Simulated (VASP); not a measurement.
# Dielectric calculation, with input and output: InP

System: InP (F-43m, 2 atoms in the cell).
Method: Kohn-Sham DFT of a periodic cell, r2SCAN, VASP PAW PBE potentials, recommended, no spin polarisation (VASP 6.6.1).

The structure was built on a prototype by a generator; it need not be a known phase.

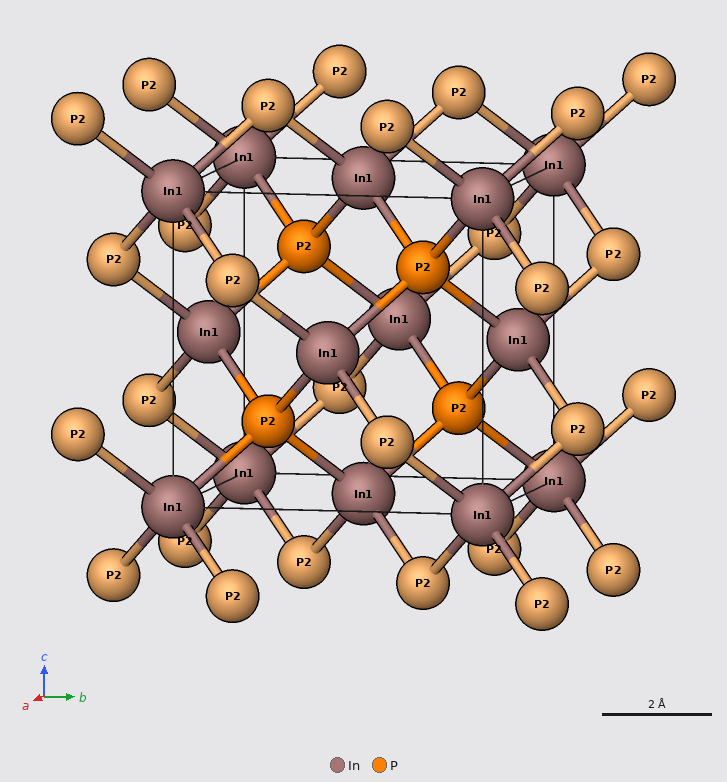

**Figure 1.** The structure as given in the input (ball-and-stick view of the cell 4 times as large as that of the calculation, set on its symmetry axes, seen slightly off an axis; neighbours outside the cell are drawn fainter; atoms are numbered from 1 in the order of the input). Near neighbours in the crystal (not all of them lie inside the picture): In has 4 P at 2.54 Å; P has 4 In at 2.54 Å.

INCAR:
```
SYSTEM = InP
PREC = Accurate
ENCUT = 520
EDIFF = 1E-8
ISMEAR = 0
SIGMA = 0.02
LREAL = .False.
LASPH = .True.
NELM = 100
ALGO = Normal
ISIF = 2
LWAVE = .False.
LCHARG = .False.
METAGGA = R2SCAN
LMIXTAU = .True.
LCALCEPS = .True.
KPAR = 4
```

KPOINTS:
```
regular mesh
0
Gamma
  10 10 10
  0 0 0
```

POSCAR:
```
InP
1.0
    0.0000000000      2.9343500000      2.9343500000
    2.9343500000      0.0000000000      2.9343500000
    2.9343500000      2.9343500000      0.0000000000
In P
1 1
Direct
    0.0000000000      0.0000000000      0.0000000000
    0.2500000000      0.2500000000      0.2500000000
```

Run on 4 threads of Intel Xeon (Granite Rapids), 64 GiB of memory available, shared host.

Launched with:
```bash
cat potpaw_PBE.64/In_d/POTCAR potpaw_PBE.64/P/POTCAR > POTCAR
mpirun -np 4 vasp_std > vasp.out
```

OSZICAR:
```
N       E                     dE             d eps       ncg     rms          rms(c)
DAV:   1     0.898361392584E+02    0.89836E+02   -0.88593E+03  1227   0.158E+03
DAV:   2    -0.272951908855E+02   -0.11713E+03   -0.11383E+03  1277   0.335E+02
DAV:   3    -0.356605745942E+02   -0.83654E+01   -0.82900E+01  1632   0.936E+01
DAV:   4    -0.358886675710E+02   -0.22809E+00   -0.22795E+00  1435   0.168E+01
DAV:   5    -0.359001205658E+02   -0.11453E-01   -0.11453E-01  1879   0.331E+00    0.749E+00
DAV:   6    -0.322849397808E+02    0.36152E+01   -0.22492E+00  1477   0.391E+01    0.404E+00
DAV:   7    -0.323073594523E+02   -0.22420E-01   -0.68590E-01  1327   0.129E+01    0.241E+00
DAV:   8    -0.322262484533E+02    0.81111E-01   -0.33400E-01  1232   0.818E+00    0.133E+00
DAV:   9    -0.322527907506E+02   -0.26542E-01   -0.30574E-01  1227   0.645E+00    0.542E-01
DAV:  10    -0.322001878924E+02    0.52603E-01   -0.54759E-02  1222   0.271E+00    0.185E-01
[... 84 further cycles ...]
DMP:  14    -0.322949061463E+02   -0.11644E-06   -0.91568E-07  3666   0.976E-07   0.253E-06
DMP:  15    -0.322949062292E+02   -0.82912E-07   -0.65351E-07  3666   0.686E-07   0.183E-06
DMP:  16    -0.322949062892E+02   -0.59965E-07   -0.47560E-07  3666   0.494E-07   0.134E-06
DMP:  17    -0.322949063331E+02   -0.43951E-07   -0.35094E-07  3666   0.362E-07   0.991E-07
DMP:  18    -0.322949063659E+02   -0.32719E-07   -0.26436E-07  3666   0.274E-07   0.745E-07
DMP:  19    -0.322949063907E+02   -0.24884E-07   -0.20258E-07  3666   0.210E-07   0.570E-07
DMP:  20    -0.322949064100E+02   -0.19223E-07   -0.15663E-07  3666   0.162E-07   0.441E-07
DMP:  21    -0.322949064248E+02   -0.14819E-07   -0.12197E-07  3666   0.127E-07   0.343E-07
DMP:  22    -0.322949064364E+02   -0.11663E-07   -0.95554E-08  3666   0.993E-08   0.269E-07
DMP:  23    -0.322949064456E+02   -0.91284E-08   -0.75263E-08  3666   0.784E-08   0.211E-07
   1 F= -.32294906E+02 E0= -.32294906E+02  d E =-.291987E-13
```

Parts of OUTCAR:
```
SYSTEM = InP
   PREC = Accurate
   ENCUT = 520
   EDIFF = 1E-8
   ISMEAR = 0
   LREAL = .False.
   LASPH = .True.
   NELM = 100
   ISIF = 2
   METAGGA = R2SCAN

 ion  position               nearest neighbor table
   1  0.000  0.000  0.000-   2 2.54   2 2.54   2 2.54   2 2.54
   2  0.250  0.250  0.250-   1 2.54   1 2.54   1 2.54   1 2.54

  LATTYP: Found a face centered cubic cell.
 ALAT       =     5.8687000000

  Lattice vectors:

 A1 = (   0.0000000000,   2.9343500000,   2.9343500000)
 A2 = (   2.9343500000,   0.0000000000,   2.9343500000)
 A3 = (   2.9343500000,   2.9343500000,   0.0000000000)

Analysis of symmetry for initial positions (statically):
=====================================================================
 Subroutine PRICEL returns:
 Original cell was already a primitive cell.

 Routine SETGRP: Setting up the symmetry group for a
 face centered cubic supercell.

 Subroutine GETGRP returns: Found 24 space group operations
 (whereof 24 operations were pure point group operations)
 out of a pool of 48 trial point group operations.

The static configuration has the point symmetry T_d .

Analysis of symmetry for dynamics (positions and initial velocities):
=====================================================================
 Subroutine PRICEL returns:
 Original cell was already a primitive cell.

 Routine SETGRP: Setting up the symmetry group for a
 face centered cubic supercell.

 Subroutine GETGRP returns: Found 24 space group operations
 (whereof 24 operations were pure point group operations)
 out of a pool of 48 trial point group operations.

The dynamic configuration has the point symmetry T_d .

 Subroutine INISYM returns: Found 24 space group operations
 (whereof 24 operations are pure point group operations),
 and found     1 'primitive' translations

----------------------------------------------------------------------------------------

                                     Primitive cell

  volume of cell :      50.5319

  direct lattice vectors                    reciprocal lattice vectors
     0.000000000  2.934350000  2.934350000    -0.170395488  0.170395488  0.170395488
     2.934350000  0.000000000  2.934350000     0.170395488 -0.170395488  0.170395488
     2.934350000  2.934350000  0.000000000     0.170395488  0.170395488 -0.170395488

  length of vectors
     4.149797567  4.149797567  4.149797567     0.295133642  0.295133642  0.295133642

  position of ions in fractional coordinates (direct lattice)
     0.000000000  0.000000000  0.000000000
     0.250000000  0.250000000  0.250000000

  ion indices of the primitive-cell ions
   primitive index   ion index
                 1           1
                 2           2

----------------------------------------------------------------------------------------

 KPOINTS: regular mesh

Automatic generation of k-mesh.
 Grid dimensions read from file:
 generate k-points for:   10   10   10

 Generating k-lattice:

  Cartesian coordinates                     Fractional coordinates (reciprocal lattice)
    -0.017039549  0.017039549  0.017039549     0.100000000  0.000000000  0.000000000
     0.017039549 -0.017039549  0.017039549     0.000000000  0.100000000  0.000000000
     0.017039549  0.017039549 -0.017039549     0.000000000  0.000000000  0.100000000

  Length of vectors
     0.029513364  0.029513364  0.029513364

  Shift w.r.t. Gamma in fractional coordinates (k-lattice)
     0.000000000  0.000000000  0.000000000

 Subroutine IBZKPT returns following result:
 ===========================================

 Found     47 irreducible k-points:

 Following reciprocal coordinates:
            Coordinates               Weight
  0.000000  0.000000  0.000000      1.000000
  0.100000  0.000000  0.000000      8.000000
  0.200000  0.000000  0.000000      8.000000
  0.300000  0.000000  0.000000      8.000000
  0.400000  0.000000  0.000000      8.000000
  0.500000  0.000000  0.000000      4.000000
  0.100000  0.100000  0.000000      6.000000
  0.200000  0.100000  0.000000     24.000000
  0.300000  0.100000  0.000000     24.000000
  0.400000  0.100000  0.000000     24.000000
  0.500000  0.100000  0.000000     24.000000
 -0.400000  0.100000  0.000000     24.000000
 -0.300000  0.100000  0.000000     24.000000
 -0.200000  0.100000  0.000000     24.000000
 -0.100000  0.100000  0.000000     12.000000
  0.200000  0.200000  0.000000      6.000000
  0.300000  0.200000  0.000000     24.000000
  0.400000  0.200000  0.000000     24.000000
  0.500000  0.200000  0.000000     24.000000
 -0.400000  0.200000  0.000000     24.000000
 -0.300000  0.200000  0.000000     24.000000
 -0.200000  0.200000  0.000000     12.000000
  0.300000  0.300000  0.000000      6.000000
  0.400000  0.300000  0.000000     24.000000
 [... further k-points ...]
   k-points           NKPTS =     47   k-points in BZ     NKDIM =     47   number of bands    NBANDS=     13
   number of dos      NEDOS =    301   number of ions     NIONS =      2
   total plane-waves  NPLWV =  32768
   dimension x,y,z NGX =    32 NGY =   32 NGZ =   32
   dimension x,y,z NGXF=    64 NGYF=   64 NGZF=   64
   ions per type =               1   1
   NGX,Y,Z   is equivalent  to a cutoff of  12.82, 12.82, 12.82 a.u.
   NGXF,Y,Z  is equivalent  to a cutoff of  25.64, 25.64, 25.64 a.u.
 SYSTEM =  InP
   PREC   = accura    normal or accurate (medium, high low for compatibility)
   ISTART =      0    job   : 0-new  1-cont  2-samecut
   ICHARG =      2    charge: 1-file 2-atom 10-const
   ISPIN  =      1    spin polarized calculation?
   LNONCOLLINEAR =      F non collinear calculations
   LSORBIT =      F    spin-orbit coupling
   LASPH  =      T    aspherical Exc in radial PAW
   ENCUT  =  520.0 eV  38.22 Ry    6.18 a.u.   7.72  7.72  7.72*2*pi/ulx,y,z
   NELM   =    100;   NELMIN=  2; NELMDL= -5     # of ELM steps
   EDIFF  = 0.1E-07   stopping-criterion for ELM
   LREAL  =      F    real-space projection
   EDIFFG = 0.1E-06   stopping-criterion for IOM
   NSW    =      0    number of steps for IOM
   IBRION =     -1    ionic relax: 0-MD 1-quasi-New 2-CG
   NFREE  =      0    steps in history (QN), initial steepest desc. (CG)
   ISIF   =      2    stress and relaxation
   ISYM   =      2    0-nonsym 1-usesym 2-fastsym
   POTIM  = 0.5000    time-step for ionic-motion
   TEBEG  =    0.0;   TEEND  =   0.0 temperature during run
   PSTRESS=    0.0 pullay stress
   NELECT =      18.0000    total number of electrons
   NUPDOWN=      -1.0000    fix difference up-down
   EMIN   =  10.00;   EMAX   =-10.00  energy-range for DOS
   EFERMI =   0.00;   METHOD = LEGACY
   ISMEAR =     0;   SIGMA  =   0.02  broadening in eV -4-tet -1-fermi 0-gaus
   EFERMI_NEDOS =   21; number of points for ismear=-14 and -15
   IALGO  =     38    algorithm
   IMIX   =      4    mixing-type and parameters
     AMIX     =   0.40;   BMIX     =  1.00
     AMIX_MAG =   1.60;   BMIX_MAG =  1.00
  volume/ion in A,a.u.               =      25.27       170.50
  Fermi-wavevector in a.u.,A,eV,Ry     =   1.160496  2.193020 18.323668  1.346752
  Thomas-Fermi vector in A             =   2.297078
   LORBIT       =      0    0 simple, 1 ext, 2 COOP (PROOUT), +10 PAW based schemes
   METAGGA = R2SCAN    functional components
   LHFCALC =     F    Hartree Fock is set to
   AEXX    =    0.0000 exact exchange contribution
   IVDW    =     0    specifies the selected vdW correction
   LEPSILON=     F    determine dielectric tensor
   LRPA    =     F    only Hartree local field effects (RPA)
   LRPA       =     F
 non-spin polarized calculation
 Gauss-broadening in eV      SIGMA  =   0.02
  energy-cutoff  :      520.00
  volume of cell :       50.53
 maximum number of plane-waves:      1380
   NGX = 15   NGY = 15   NGZ = 15

 number of electron      18.0000006 magnetization

 Free energy of the ion-electron system (eV)
  ---------------------------------------------------
  ext. energy  EPLUGINS =         0.00000000
  ---------------------------------------------------
  free energy    TOTEN  =       -32.29490645 eV

  energy without entropy =      -32.29490645  energy(sigma->0) =      -32.29490645

 E-fermi :   5.0596     XC(G=0):  -9.8635

 val. band max:        4.9687916034   @ k =   0.0000   0.0000   0.0000
 cond. band min:   10000.0000000000   @ k =   0.0000   0.0000   0.0000
 fundamental gap:   9995.0312083966
 Fermi energy:         5.0596005795

 k-point     1 :       0.0000    0.0000    0.0000
  band No.  band energies     occupation
      1      -9.6794      2.00000
      2      -9.6786      2.00000
      3      -9.6778      2.00000
      4      -9.5013      2.00000
      5      -9.5013      2.00000
      6      -7.0048      2.00000
      7       4.9677      2.00000
      8       4.9680      2.00000
      9       4.9688      2.00000
     10   10000.0000      0.00000
     11   10000.0000      0.00000
     12   10000.0000      0.00000
     13   10000.0000      0.00000

 k-point     2 :       0.1000    0.0000    0.0000
  band No.  band energies     occupation
      1      -9.6933      2.00000
      2      -9.6736      2.00000
      3      -9.6726      2.00000
      4      -9.5014      2.00000
      5      -9.5013      2.00000
      6      -6.8840      2.00000
      7       3.8638      2.00000
      8       4.8410      2.00000
      9       4.8414      2.00000
     10   10000.0000      0.00000
     11   10000.0000      0.00000
     12   10000.0000      0.00000
     13   10000.0000      0.00000

 k-point     3 :       0.2000    0.0000    0.0000
  band No.  band energies     occupation
      1      -9.7286      2.00000
      2      -9.6606      2.00000
      3      -9.6597      2.00000
      4      -9.5004      2.00000
      5      -9.5002      2.00000
      6      -6.5381      2.00000
      7       2.2694      2.00000
      8       4.5516      2.00000
      9       4.5519      2.00000
     10   10000.0000      0.00000
     11   10000.0000      0.00000
     12   10000.0000      0.00000
     13   10000.0000      0.00000

 k-point     4 :       0.3000    0.0000    0.0000
  band No.  band energies     occupation
      1      -9.7694      2.00000
      2      -9.6467      2.00000
      3      -9.6460      2.00000
      4      -9.4968      2.00000
      5      -9.4964      2.00000
      6      -6.0229      2.00000
      7       0.7616      2.00000
      8       4.2516      2.00000
      9       4.2518      2.00000
     10   10000.0000      0.00000
     11   10000.0000      0.00000
     12   10000.0000      0.00000
     13   10000.0000      0.00000

 k-point     5 :       0.4000    0.0000    0.0000
  band No.  band energies     occupation
      1      -9.8005      2.00000
      2      -9.6377      2.00000
      3      -9.6372      2.00000
      4      -9.4915      2.00000
      5      -9.4909      2.00000
      6      -5.4775      2.00000
      7      -0.4115      2.00000
      8       4.0404      2.00000
      9       4.0404      2.00000
     10   10000.0000      0.00000
     11   10000.0000      0.00000
     12   10000.0000      0.00000
     13   10000.0000      0.00000

 [... the levels of 18 k-points are left out ...]

 k-point    24 :       0.4000    0.3000    0.0000
  band No.  band energies     occupation
      1      -9.8435      2.00000
      2      -9.5969      2.00000
      3      -9.5923      2.00000
      4      -9.5380      2.00000
      5      -9.4732      2.00000
      6      -5.2637      2.00000
      7       0.1593      2.00000
      8       2.7196      2.00000
      9       2.9855      2.00000
     10   10000.0000      0.00000
     11   10000.0000      0.00000
     12   10000.0000      0.00000
     13   10000.0000      0.00000

 [... further k-points ...]

------------------------ aborting loop because EDIFF is reached ----------------------------------------

            Ionic dipole moment: p[ion]=(     7.33587     7.33587     7.33587 ) |e| Angst

 Total electronic dipole moment: p[elc]=(     0.00494     0.00494     0.02818 ) |e| Angst

 MACROSCOPIC STATIC DIELECTRIC TENSOR (including local field effects)
 ------------------------------------------------------
           9.322808    -0.000000    -0.000000
          -0.000000     9.322808    -0.000000
           0.000000    -0.000000     9.322808
 ------------------------------------------------------

 PIEZOELECTRIC TENSOR (including local field effects) (e Angst)
          XX          YY          ZZ          XY          YZ          ZX
  --------------------------------------------------------------------------------
  x     0.00000     0.00000     0.00000     0.00000    -2.47781     0.00000
  y     0.00000    -0.00000     0.00000     0.00000     0.00000    -2.47781
  z    -0.00000    -0.00000     0.00000    -2.47781     0.00000    -0.00000

 PIEZOELECTRIC TENSOR (including local field effects) (C/m^2)
          XX          YY          ZZ          XY          YZ          ZX
  --------------------------------------------------------------------------------
  x     0.00000     0.00000     0.00000     0.00000    -0.78562     0.00000
  y     0.00000    -0.00000     0.00000     0.00000     0.00000    -0.78562
  z    -0.00000    -0.00000     0.00000    -0.78562     0.00000    -0.00000

 BORN EFFECTIVE CHARGES (including local field effects) (in |e|, cummulative output)
 ---------------------------------------------------------------------------------
 ion    1
    1     2.54626     0.00000     0.00000
    2     0.00000     2.54626     0.00000
    3     0.00000    -0.00000     2.54626
 ion    2
    1    -2.54626     0.00000     0.00000
    2    -0.00000    -2.54626    -0.00000
    3    -0.00000     0.00000    -2.54626

  FORCE on cell =-STRESS in cart. coord.  units (eV):
  Direction    XX          YY          ZZ          XY          YZ          ZX
  --------------------------------------------------------------------------------------
  -------------------------------------------------------------------------------------
  Total        0.4021993      0.4021993      0.4021993      0.0000000     -0.0000000      0.0000000
  in kB       12.7522316     12.7522316     12.7522316      0.0000000     -0.0000000      0.0000000
  external PRESSURE =      12.7522316 kB  Pullay stress =       0.0000000 kB

 VOLUME and BASIS-vectors are now :
 -----------------------------------------------------------------------------
  energy-cutoff  :      520.00
  volume of cell :       50.53
      direct lattice vectors                 reciprocal lattice vectors
     0.000000000  2.934350000  2.934350000    -0.170395488  0.170395488  0.170395488
     2.934350000  0.000000000  2.934350000     0.170395488 -0.170395488  0.170395488
     2.934350000  2.934350000  0.000000000     0.170395488  0.170395488 -0.170395488

 POSITION                                       TOTAL-FORCE (eV/Angst)
 -----------------------------------------------------------------------------------
      0.00000      0.00000      0.00000         0.000000     -0.000000      0.000000
      1.46717      1.46717      1.46717        -0.000000      0.000000     -0.000000
 -----------------------------------------------------------------------------------
    total drift:                               -0.000002     -0.000002     -0.000002

  FREE ENERGIE OF THE ION-ELECTRON SYSTEM (eV)
  ---------------------------------------------------
  free  energy   TOTEN  =       -32.2949064456 eV

  energy  without entropy=      -32.2949064456  energy(sigma->0) =      -32.29490645
```

CONTCAR:
```
InP
   1.00000000000000
     0.0000000000000000    2.9343499999999998    2.9343499999999998
     2.9343499999999998    0.0000000000000000    2.9343499999999998
     2.9343499999999998    2.9343499999999998    0.0000000000000000
  In              P
     1     1
Direct
     0.0000000000000000    0.0000000000000000    0.0000000000000000
     0.2500000000000000    0.2500000000000000    0.2500000000000000

  0.00000000E+00  0.00000000E+00  0.00000000E+00
  0.00000000E+00  0.00000000E+00  0.00000000E+00
```

Results in brief:

| quantity | value |
| --- | --- |
| outcome | converged |
| space group (tolerance 0.01 Å) | F-43m (216) |
| electrons treated | 18 |
| Fermi energy of the self-consistent step | 5.060 eV |
| gap on the k-point mesh | 1.15 eV |
| ε∞ (xx, yy, zz) | 9.32, 9.32, 9.32 |
| wall time | 21 min (CPU time 83 min) |
| peak memory | 0.87 GiB |

Where the log of VASP gives a gap of about 10000 eV, its empty bands hold a placeholder energy. The results here don't use that gap.

A closer look at the VASP input:

The output of the VASP run above holds a warning:

```
One or more components of EFIELD_PEAD are too large for comfort. In
all probability, you are too near to the onset of Zener tunneling.
Possible SOLUTIONS:
) Choose a smaller electric field.
) Use a less dense grid of k-points.
```

The finite field is too strong for this gap and k mesh. Near the onset of Zener tunnelling the polarised state is no longer stable, and the response needn't be linear. A weaker field also needs a tight EDIFF, as the signal shrinks with it.

So the calculation was run again with this line in the INCAR, all else as before:

```
EFIELD_PEAD = 0.002 0.002 0.002
```

The warning no longer appears.

|  | first run | second run |
| --- | --- | --- |
| electronic dielectric constant, mean of the diagonal | 9.32 | 9.23 |
| largest Born charge in size, mean of the diagonal (e) | 2.55 | 2.56 |

With the change the dielectric constant falls by 0.09 (1.0 %). The weaker field's signal is nearer the noise of the electronic convergence, so the difference is a guide to the uncertainty rather than a correction.

Both runs used VASP 6.6.1, the later one in a build with local bug fixes that don't change this comparison. The second took 67 min on one core of an Intel Xeon 6975P-C, on a shared host.
